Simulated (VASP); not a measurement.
# LiPd in VASP: a series of runs

Aim: see how the results for LiPd move with the level of theory and the settings. Levels: PBE+D4, PBE+ULG. Tasks: relaxation of the atoms.

All numbers are computed with VASP 6.6.1; they aren't measurements. Logs are shortened: lines on timing, memory, paths and dates and some standing lists are left out, and cuts for length are marked.

## 1. The cell of the first run

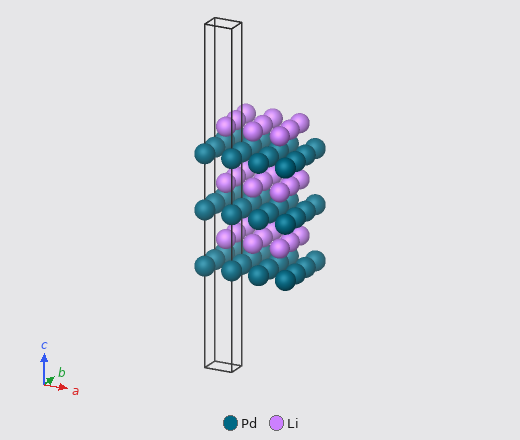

The structure, seen slightly off an axis (palladium blue, lithium purple).

## 2. Relaxation of the atoms, PBE+D4 (the (0 0 1) slab of LiPd, cut from the database cell, not relaxed)

INCAR

```
ALGO     = Normal         # electronic algorithm
DIPOL    = 0.5 0.5 0.500
EDIFF    = 1E-6           # SCF threshold, eV
EDIFFG   = -0.01          # ionic threshold
ENCUT    = 520            # plane-wave cutoff, eV
GGA      = PE             # functional
IBRION   = 2              # ionic algorithm
IDIPOL   = 3            
ISIF     = 2              # what is computed and relaxed
ISMEAR   = 0              # smearing method
IVDW     = 13             # dispersion correction
LASPH    = T              # aspherical terms in the spheres
LCHARG   = F              # write CHGCAR
LDIPOL   = T            
LREAL    = F              # projectors in reciprocal space
LWAVE    = F              # write WAVECAR
NELM     = 80             # most SCF steps
NSW      = 60             # ionic steps
PREC     = Accurate       # precision mode
SIGMA    = 0.05           # smearing width, eV
```

KPOINTS

```
k-points
0
Gamma
  11 11 1
```

POSCAR

```
LiPd
1.0
    2.7669990074      0.0000000000      0.0000000000
   -1.3834995037      2.3962914327      0.0000000000
    0.0000000000      0.0000000000     25.3725000000
Pd Li
3 3
Selective dynamics
Direct
    0.0000000000      0.0000000000      0.2955956252  F F F
    0.0000000000      0.0000000000      0.4591191250  F F F
    0.0000000000      0.0000000000      0.6226426249  T T T
    0.6666666667      0.3333333334      0.3773573751  F F F
    0.6666666667      0.3333333334      0.5408808750  T T T
    0.6666666667      0.3333333334      0.7044043748  T T T
```

Potentials or basis: VASP PAW PBE potentials, recommended.

Command:

```sh
$ cat potpaw_PBE.64/Pd/POTCAR potpaw_PBE.64/Li_sv/POTCAR > POTCAR
$ mpirun -np 1 vasp_std > vasp.out
```

OUTCAR:

```text
EDIFF = 1E-6
   EDIFFG = -0.01
   ENCUT = 520
   GGA = PE
   IBRION = 2
   ISIF = 2
   ISMEAR = 0
   IVDW = 13
   LASPH = T
   LREAL = F
   NELM = 80
   NSW = 60
   PREC = Accurate

 ion  position               nearest neighbor table
   1  0.000  0.000  0.296-   4 2.62   4 2.62   4 2.62
   2  0.000  0.000  0.459-   4 2.62   4 2.62   4 2.62   5 2.62   5 2.62   5 2.62
   3  0.000  0.000  0.623-   6 2.62   5 2.62   6 2.62   6 2.62   5 2.62   5 2.62
   4  0.667  0.333  0.377-   1 2.62   2 2.62   1 2.62   1 2.62   2 2.62   2 2.62
   5  0.667  0.333  0.541-   3 2.62   3 2.62   3 2.62   2 2.62   2 2.62   2 2.62
   6  0.667  0.333  0.704-   3 2.62   3 2.62   3 2.62

  LATTYP: Found a hexagonal cell.
 ALAT       =     2.7669990074
 C/A-ratio  =     9.1696816414

  Lattice vectors:

 A1 = (   2.7669990074,   0.0000000000,   0.0000000000)
 A2 = (  -1.3834995037,   2.3962914327,   0.0000000000)
 A3 = (   0.0000000000,   0.0000000000,  25.3725000000)

Analysis of symmetry for initial positions (statically):
=====================================================================
 Subroutine PRICEL returns:
 Original cell was already a primitive cell.

 Routine SETGRP: Setting up the symmetry group for a
 hexagonal supercell.

 Subroutine GETGRP returns: Found  6 space group operations
 (whereof  6 operations were pure point group operations)
 out of a pool of 24 trial point group operations.

The static configuration has the point symmetry C_3v.

Analysis of symmetry for dynamics (positions and initial velocities):
=====================================================================
 Subroutine PRICEL returns:
 Original cell was already a primitive cell.

 Routine SETGRP: Setting up the symmetry group for a
 hexagonal supercell.

 Subroutine GETGRP returns: Found  6 space group operations
 (whereof  6 operations were pure point group operations)
 out of a pool of 24 trial point group operations.

The dynamic configuration has the point symmetry C_3v.

Analysis of constrained symmetry for selective dynamics:
=====================================================================
 Subroutine PRICEL returns:
 Original cell was already a primitive cell.

 Routine SETGRP: Setting up the symmetry group for a
 hexagonal supercell.

 Subroutine GETGRP returns: Found  6 space group operations
 (whereof  6 operations were pure point group operations)
 out of a pool of 24 trial point group operations.

The constrained configuration has the point symmetry C_3v.

 Subroutine INISYM returns: Found  6 space group operations
 (whereof  6 operations are pure point group operations),
 and found     1 'primitive' translations

----------------------------------------------------------------------------------------

                                     Primitive cell

  volume of cell :     168.2333

  direct lattice vectors                    reciprocal lattice vectors
     2.766999007  0.000000000  0.000000000     0.361402370  0.208655756  0.000000000
    -1.383499504  2.396291433  0.000000000     0.000000000  0.417311512  0.000000000
     0.000000000  0.000000000 25.372500000     0.000000000  0.000000000  0.039412750

  length of vectors
     2.766999007  2.766999007 25.372500000     0.417311512  0.417311512  0.039412750

  position of ions in fractional coordinates (direct lattice)
     0.000000000  0.000000000  0.295595625
     0.000000000  0.000000000  0.459119125
     0.000000000  0.000000000  0.622642625
     0.666666667  0.333333333  0.377357375
     0.666666667  0.333333333  0.540880875
     0.666666667  0.333333333  0.704404375

  ion indices of the primitive-cell ions
   primitive index   ion index
                 1           1
                 2           2
                 3           3
                 4           4
                 5           5
                 6           6

----------------------------------------------------------------------------------------

[... 42 lines left out ...]
   k-points           NKPTS =     16   k-points in BZ     NKDIM =     16   number of bands    NBANDS=     23
[... 1 line left out ...]
   total plane-waves  NPLWV = 110592
   dimension x,y,z NGX =    24 NGY =   24 NGZ =  192
   dimension x,y,z NGXF=    48 NGYF=   48 NGZF=  384
   ions per type =               3   3
   NGX,Y,Z   is equivalent  to a cutoff of  14.42, 14.42, 12.58 a.u.
   NGXF,Y,Z  is equivalent  to a cutoff of  28.84, 28.84, 25.16 a.u.
 SYSTEM =  unknown system
   PREC   = accura    normal or accurate (medium, high low for compatibility)
   ISTART =      0    job   : 0-new  1-cont  2-samecut
   ICHARG =      2    charge: 1-file 2-atom 10-const
   ISPIN  =      1    spin polarized calculation?
   LNONCOLLINEAR =      F non collinear calculations
   LSORBIT =      F    spin-orbit coupling
   LASPH  =      T    aspherical Exc in radial PAW
   ENCUT  =  520.0 eV  38.22 Ry    6.18 a.u.   5.14  5.14 47.18*2*pi/ulx,y,z
   NELM   =     80;   NELMIN=  2; NELMDL= -5     # of ELM steps
   EDIFF  = 0.1E-05   stopping-criterion for ELM
   LREAL  =      F    real-space projection
   EDIFFG = -.1E-01   stopping-criterion for IOM
   NSW    =     60    number of steps for IOM
   IBRION =      2    ionic relax: 0-MD 1-quasi-New 2-CG
   NFREE  =      1    steps in history (QN), initial steepest desc. (CG)
   ISIF   =      2    stress and relaxation
   ISYM   =      2    0-nonsym 1-usesym 2-fastsym
   POTIM  = 0.5000    time-step for ionic-motion
   TEBEG  =    0.0;   TEEND  =   0.0 temperature during run
   PSTRESS=    0.0 pullay stress
   NELECT =      39.0000    total number of electrons
   NUPDOWN=      -1.0000    fix difference up-down
[... 1 line left out ...]
   EFERMI =   0.00;   METHOD = LEGACY
   ISMEAR =     0;   SIGMA  =   0.05  broadening in eV -4-tet -1-fermi 0-gaus
   EFERMI_NEDOS =   21; number of points for ismear=-14 and -15
   IALGO  =     38    algorithm
   IMIX   =      4    mixing-type and parameters
     AMIX     =   0.40;   BMIX     =  1.00
     AMIX_MAG =   1.60;   BMIX_MAG =  1.00
  volume/ion in A,a.u.               =      28.04       189.22
  Fermi-wavevector in a.u.,A,eV,Ry     =   1.005678  1.900456 13.760780  1.011389
  Thomas-Fermi vector in A             =   2.138373
   LORBIT       =      0    0 simple, 1 ext, 2 COOP (PROOUT), +10 PAW based schemes
   GGA     = PE    functional components
   LHFCALC =     F    Hartree Fock is set to
   AEXX    =    0.0000 exact exchange contribution
   IVDW    =    13    specifies the selected vdW correction
   VDW_S6         =  1.00000000  s6, scaling of the dipole-dipole dispersion
   VDW_S8         =  0.95948085  s8, scaling of the dipole-quadrupole dispersion
   VDW_A1         =  0.38574991  a1, scaling of the critical radii
   VDW_A2         =  4.80688534  a2, offset of the critical radii
   VDW_S9         =  1.00000000  s9, scaling of the three-body dispersion
   VDW_RADIUS     = 31.75063494  two-body interaction cutoff (in Angstroms)
   VDW_CNRADIUS   = 15.87531747  CN, coordination number cutoff (in Angstroms)
   LEPSILON=     F    determine dielectric tensor
   LRPA    =     F    only Hartree local field effects (RPA)
 conjugate gradient relaxation of ions
 non-spin polarized calculation
 Gauss-broadening in eV      SIGMA  =   0.05
  energy-cutoff  :      520.00
  volume of cell :      168.23
 maximum number of plane-waves:      4558
 NGX is ok and might be reduce to    24
   NGX = 11   NGY = 11   NGZ = 95

 dipolmoment           0.000000      0.000000      0.031614 electrons x Angstroem

--------------------------------------- Ionic step        1  -------------------------------------------

 number of electron      39.0000016 magnetization

 Free energy of the ion-electron system (eV)
  ---------------------------------------------------
  Ewald energy   TEWEN  =      9481.33254953
  -Hartree energ DENC   =    -12352.82505193
  -exchange      EXHF   =         0.00000000
  -V(xc)+E(xc)   XCENC  =       -51.76709899
  PAW double counting   =      3076.29398773    -2942.12583086
  entropy T*S    EENTRO =        -0.00466605
[... 1 line left out ...]
  Solvation  Ediel_sol  =         0.00000000
  ext. energy  EPLUGINS =         0.00000000
  ---------------------------------------------------
  free energy    TOTEN  =       -22.93138570 eV

  energy without entropy =      -22.92671965  energy(sigma->0) =      -22.92905268

------------------------ aborting loop because EDIFF is reached ----------------------------------------

  DFT-D4 for vdW energy calculation

  Edisp (eV):   -1.01585
[... 144 lines left out ...]
  FREE ENERGIE OF THE ION-ELECTRON SYSTEM (eV)
  ---------------------------------------------------
  free  energy   TOTEN  =       -23.9582525770 eV

  energy  without entropy=      -23.9537643434  energy(sigma->0) =      -23.95600846

[... ionic steps 4 to 12 ...]

--------------------------------------- Ionic step       13  -------------------------------------------

 number of electron      39.0000008 magnetization

------------------------ aborting loop because EDIFF is reached ----------------------------------------
[... 101 lines left out ...]
--------------------------------------- Ionic step       15  -------------------------------------------

 number of electron      39.0000007 magnetization

 dipolmoment           0.000000      0.000000     -0.051998 electrons x Angstroem

 Free energy of the ion-electron system (eV)
  ---------------------------------------------------
  Ewald energy   TEWEN  =      9618.69283651
  -Hartree energ DENC   =    -12490.34182002
  -exchange      EXHF   =         0.00000000
  -V(xc)+E(xc)   XCENC  =       -51.65575464
  PAW double counting   =      3084.67551173    -2950.52588991
  entropy T*S    EENTRO =        -0.00390908
[... 1 line left out ...]
  Solvation  Ediel_sol  =         0.00000000
  ext. energy  EPLUGINS =         0.00000000
  ---------------------------------------------------
  free energy    TOTEN  =       -22.94183752 eV

  energy without entropy =      -22.93792844  energy(sigma->0) =      -22.93988298

 E-fermi :   0.8335     XC(G=0):  -6.0393     alpha+bet : -7.0908

 val. band max:        0.8055262318   @ k =   0.4545   0.0000   0.0000
 cond. band min:       0.8519044016   @ k =   0.4545   0.0000   0.0000
[... 1 line left out ...]
 Fermi energy:         0.8335068990

[... 416 lines left out ...]
------------------------ aborting loop because EDIFF is reached ----------------------------------------

 vacuum level on the upper side and lower side of the slab       (xc-potential included)        -0.821         0.614

  DFT-D4 for vdW energy calculation

  Edisp (eV):   -1.02038

  FORCE on cell =-STRESS in cart. coord.  units (eV):
  Direction    XX          YY          ZZ          XY          YZ          ZX
  --------------------------------------------------------------------------------------
  Ewald   11444.04621 11444.04621-13269.40110    -0.00000    -0.00000    -0.00000
  Hartree 12173.88687 12173.88687-11857.40871    -0.00000    -0.00000    -0.00000
  E(xc)    -197.99839  -197.99841  -199.85346    -0.00001     0.00000    -0.00000
  Local  -24210.07325-24210.07315 24521.95815     0.00009     0.00000    -0.00000
  n-local   -72.40650   -77.41959   -76.77632   -15.19792     0.00989    -0.12239
  augment   270.30790   270.30780   275.56596    -0.00009    -0.00000     0.00000
  Kinetic   546.08849   543.64083   555.69007    -4.95263     0.05238    -0.36480
  Fock        0.00000     0.00000     0.00000     0.00000     0.00000     0.00000
  vdW        -1.03749    -1.03748    -0.87583     0.00000     0.00000    -0.00000
[... 25 lines left out ...]
  FREE ENERGIE OF THE ION-ELECTRON SYSTEM (eV)
  ---------------------------------------------------
  free  energy   TOTEN  =       -23.9622135997 eV

  energy  without entropy=      -23.9583045177  energy(sigma->0) =      -23.96025906

 reached required accuracy - stopping structural energy minimisation

 vacuum level on the upper side and lower side of the slab         4.429         5.897
```

Wall time 15 min (1 thread of Intel Xeon Platinum 8375C at 2.90GHz (Ice Lake), shared host); peak memory 0.36 GiB.

Results:

```
Free energy                  : -23.9622 eV
Energy gained by relaxing    : 2.5 meV/atom
Ionic steps                  : 15
Pressure after relaxing      : -0.3 GPa
Largest force after relaxing : 0.248 eV/Å
Dispersion energy per atom   : -0.170 eV
```

Forces in eV/Å, atoms in the order of the input:
```
Pd   0.000  0.000  0.200
Pd   0.000  0.000  0.046
Pd   0.000  0.000  0.002
Li   0.000  0.000 -0.248
Li   0.000  0.000  0.010
Li   0.000  0.000 -0.010
```

Step by step:
```tsv
step	energy change (eV)	largest force (eV/Å)	pressure (GPa)
1	0.0000	0.2557	-0.69
2	-0.0055	0.2454	-0.65
3	-0.0110	0.2499	-0.54
4	-0.0111	0.2496	-0.54
5	-0.0116	0.2487	-0.53
6	-0.0125	0.2460	-0.47
7	-0.0126	0.2453	-0.46
8	-0.0131	0.2457	-0.44
9	-0.0140	0.2462	-0.41
10	-0.0138	0.2454	-0.32
11	-0.0143	0.2446	-0.37
12	-0.0147	0.2457	-0.35
13	-0.0149	0.2473	-0.32
14	-0.0149	0.2492	-0.27
15	-0.0150	0.2479	-0.30
```

Final structure:
```
CELL_PARAMETERS angstrom
2.76700 0.00000 0.00000
-1.38350 2.39629 0.00000
0.00000 0.00000 25.37250
ATOMIC_POSITIONS crystal
Pd 0.00000 0.00000 0.29560
Pd 0.00000 0.00000 0.45912
Pd 0.00000 0.00000 0.62174
Li 0.66667 0.33333 0.37736
Li 0.66667 0.33333 0.53946
Li 0.66667 0.33333 0.69953
```

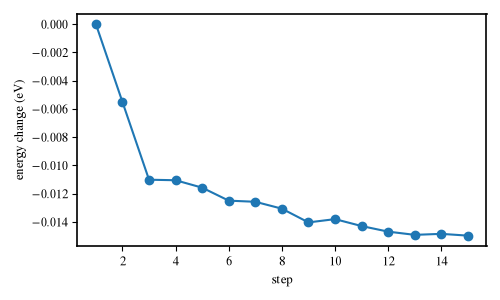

Energy along the run.

## 3. Relaxation of the atoms, PBE+ULG (the (0 0 1) slab of LiPd, cut from the database cell, not relaxed)

INCAR

```
SYSTEM = LiPd
PREC     = Accurate       ! precision mode
ENCUT    = 500            ! plane-wave cutoff, eV
EDIFF    = 1E-6           ! SCF threshold, eV
ISMEAR   = -1             ! smearing method
SIGMA    = 0.02           ! smearing width, eV
LREAL    = .FALSE.        ! projectors in reciprocal space
LASPH    = .TRUE.         ! aspherical terms in the spheres
NELM     = 60             ! most SCF steps
ALGO     = Normal         ! electronic algorithm
ISIF     = 2              ! what is computed and relaxed
LWAVE    = .FALSE.        ! write WAVECAR
LCHARG   = .FALSE.        ! write CHGCAR
LDIPOL   = .TRUE.       
IDIPOL   = 3            
DIPOL    = 0.5 0.5 0.500
GGA      = PE             ! functional
IVDW     = 3              ! dispersion correction
IBRION   = 2              ! ionic algorithm
NSW      = 60             ! ionic steps
EDIFFG   = -0.01          ! ionic threshold
```

KPOINTS

```
Automatic mesh
0
G
  11 11 1
  0 0 0
```

POSCAR

```
LiPd
1.0
    2.7669990074      0.0000000000      0.0000000000
   -1.3834995037      2.3962914327      0.0000000000
    0.0000000000      0.0000000000     25.3725000000
Pd Li
3 3
Direct
    0.0000000000      0.0000000000      0.2955956252
    0.0000000000      0.0000000000      0.4591191250
    0.0000000000      0.0000000000      0.6226426249
    0.6666666667      0.3333333334      0.3773573751
    0.6666666667      0.3333333334      0.5408808750
    0.6666666667      0.3333333334      0.7044043748
```

Potentials or basis: VASP PAW PBE potentials, minimal, release 54.

Command:

```sh
$ cat potpaw_PBE.54/Pd/POTCAR potpaw_PBE.54/Li/POTCAR > POTCAR
$ mpirun -np 1 vasp_std > vasp.out
```

It took 9.1 min on 1 thread of Intel Xeon Platinum 8375C at 2.90GHz (Ice Lake), shared host; peak memory 0.29 GiB.

Results (log left out):

| Item | Value |
| --- | --- |
| Free energy | -22.9755 eV |
| Energy gained by relaxing | 3.6 meV/atom |
| Ionic steps | 10 |
| Pressure after relaxing | 0.4 GPa |
| Largest force after relaxing | 0.010 eV/Å |
| Dispersion energy per atom | -0.009 eV |

Forces in eV/Å, atoms in the order of the input:
```
Pd   0.000  0.000 -0.004
Pd   0.000  0.000 -0.007
Pd   0.000  0.000  0.010
Li   0.000  0.000 -0.005
Li   0.000  0.000 -0.002
Li   0.000  0.000  0.008
```

Stress tensor (GPa, compression positive):
```
0.59 0.00 0.00
0.00 0.59 0.00
0.00 0.00 0.10
```

Step by step:
```
step  energy change (eV)  largest force (eV/Å)  pressure (GPa)
   1              0.0000                0.3309            0.29
   2             -0.0104                0.2366            0.32
   3             -0.0200                0.0998            0.47
   4             -0.0200                0.0944            0.45
   5             -0.0208                0.0652            0.47
   6             -0.0212                0.0459            0.45
   7             -0.0213                0.0292            0.47
   8             -0.0215                0.0230            0.46
   9             -0.0216                0.0193            0.43
  10             -0.0217                0.0098            0.43
```

Final structure:
```
Pd Li
1.0
     2.76700    0.00000    0.00000
    -1.38350    2.39629    0.00000
     0.00000    0.00000   25.37250
Pd Li
3 3
Direct
  0.00000 0.00000 0.29551
  0.00000 0.00000 0.45988
  0.00000 0.00000 0.62499
  0.66667 0.33333 0.37543
  0.66667 0.33333 0.54140
  0.66667 0.33333 0.70279
```

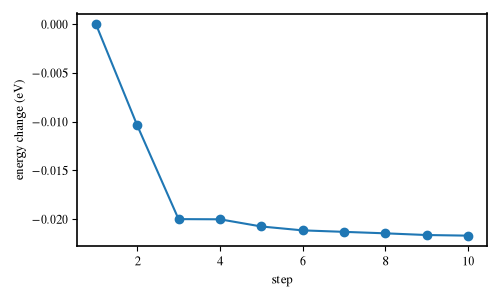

Energy along the run.

In VASP's log, the TOTEN of an electronic step leaves out the dispersion correction, which the final TOTEN includes.

Checking the settings:

There is a warning in the output of one of the VASP runs behind these results (LiPd, PBE with IVDW 3, 11×11×1 mesh):

```
Your highest band is occupied at some k-points! Unless you are
performing a calculation for an insulator or semiconductor, without
unoccupied bands, you have included TOO FEW BANDS!! Please increase
the parameter NBANDS in file INCAR to ensure that the highest band
is unoccupied at all k-points. It is always recommended to include
a few unoccupied bands to accelerate the convergence of
molecular-dynamics runs (even for insulators or semiconductors),
since the presence of unoccupied bands improves wavefunction
prediction and helps to suppress 'band-crossings'.
```

With 20 bands the highest one wasn't always empty. A run without an empty band can't tell whether further states should be occupied, and if they should, its results are off.

So the calculation was run again with this line in the INCAR, and nothing else changed:

```
NBANDS = 28
```

The warning no longer appears.

|  | first run | second run |
| --- | --- | --- |
| energy per atom, σ → 0 (eV) | -3.8289 | -3.8289 |
| pressure (GPa) | 0.43 | 0.42 |

Here the values hardly move, which could only be known by checking.

Both runs used VASP 6.6.1, the later one in a build with local bug fixes. The second took 198 s on one core of an Intel Xeon 6975P-C, on a shared host.
